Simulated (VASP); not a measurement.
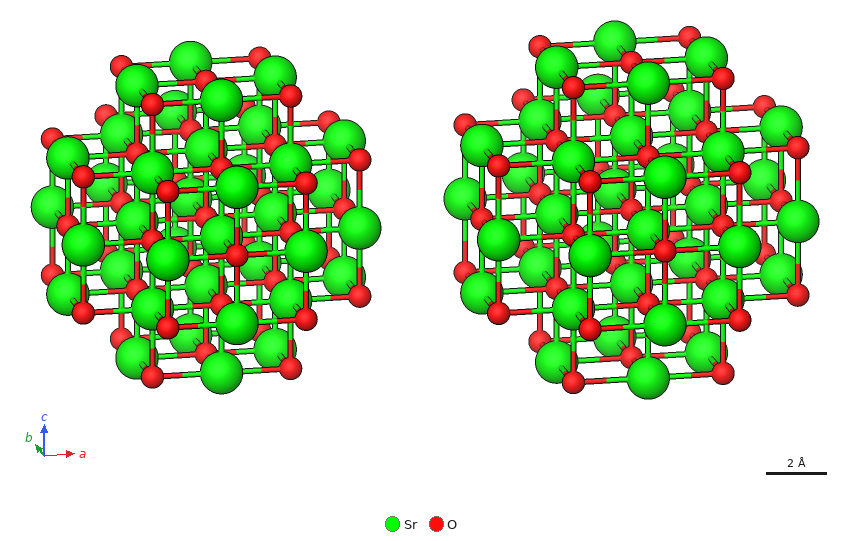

Two geometries of a crystal of SrO (a generated structure, set up in Fm-3m), drawn at one scale. One is the start of a relaxation, the other its converged end. The picture is a ball-and-stick view of the conventional cell (4 times the calculation's cell), seen slightly off an axis. Lengths and directions refer to the drawn axes.

Computed with Kohn-Sham DFT of a periodic cell, PBE, VASP PAW PBE potentials, recommended in VASP 6.6.1. Settings: plane-wave cutoff 230 eV; k-point mesh 10 × 10 × 10; occupations gaussian; smearing width 0.02 eV; no spin polarisation.

### Which of the two is the end point?

The left one is the relaxed one. The run lets cell and atoms move. The energy falls by 754 meV per atom in 16 geometry steps. All forces vanish by symmetry, so only the cell relaxes. Pressure: −58.51 GPa at the start and 0.02 GPa at the end. The atoms keep their places relative to the cell (all moves are under 0.005 Å). The volume changes by −21.2 %, with a = b = c 5.130 → 4.739 Å (−7.6 %). Near-neighbour distances that change, for instance: Sr–Sr 3.627 → 3.351 Å, O–Sr 2.565 → 2.369 Å. The space group stays Fm-3m (No. 225). At step 1 the optimiser overshot: the energy rose above the start, and the next steps came back. The volume changes by over a tenth within one run on a fixed set of plane waves, so the end point should be relaxed again from the new cell. It ran on 1 thread of Intel(R) Xeon(R) Platinum 8375C CPU @ 2.90GHz (Ice Lake), on a shared host.

The PBE cell relaxation behind this (2 atoms in its input) took 98 s (wall time) on one MPI rank of Intel Xeon Platinum 8375C (Ice Lake). Launch command: `mpirun -np 1 vasp_std > vasp.out`. The machine was shared with other jobs.

A closer look at the VASP input:

A setting needs another look in the VASP run above. ENCUT = 230 eV lies below the default cutoff (ENMAX) of the O potential. An incomplete basis shows most in the stress, where it acts as a false pressure (Pulay stress), and so also in a relaxed cell. The usual choice for stresses is about 1.3 times the largest ENMAX.

So the calculation was run again with this line in the INCAR, and nothing else changed:

```
ENCUT = 520
```

|  | first run | second run |
| --- | --- | --- |
| relaxed volume per atom (Å³) | 13.30 | 17.62 |
| relaxed length of the first cell vector (Å) | 3.351 | 3.680 |
| gap on the k mesh (eV) | 2.75 | 3.28 |

With the change the relaxed volume per atom grows by 4.32 Å³ (32 %) and the gap rises by 0.53 eV. As far as this setting goes, the second run's values are the better ones. The other settings and the input cell are as before, and weren't tested. The table's cell vectors are those of the input file, which needn't be the axes named or drawn above.

Both runs used VASP 6.6.1, the later one in a build with local bug fixes that don't change this comparison. The second took 35 s on one core of an Intel Xeon 6975P-C, on a shared host.
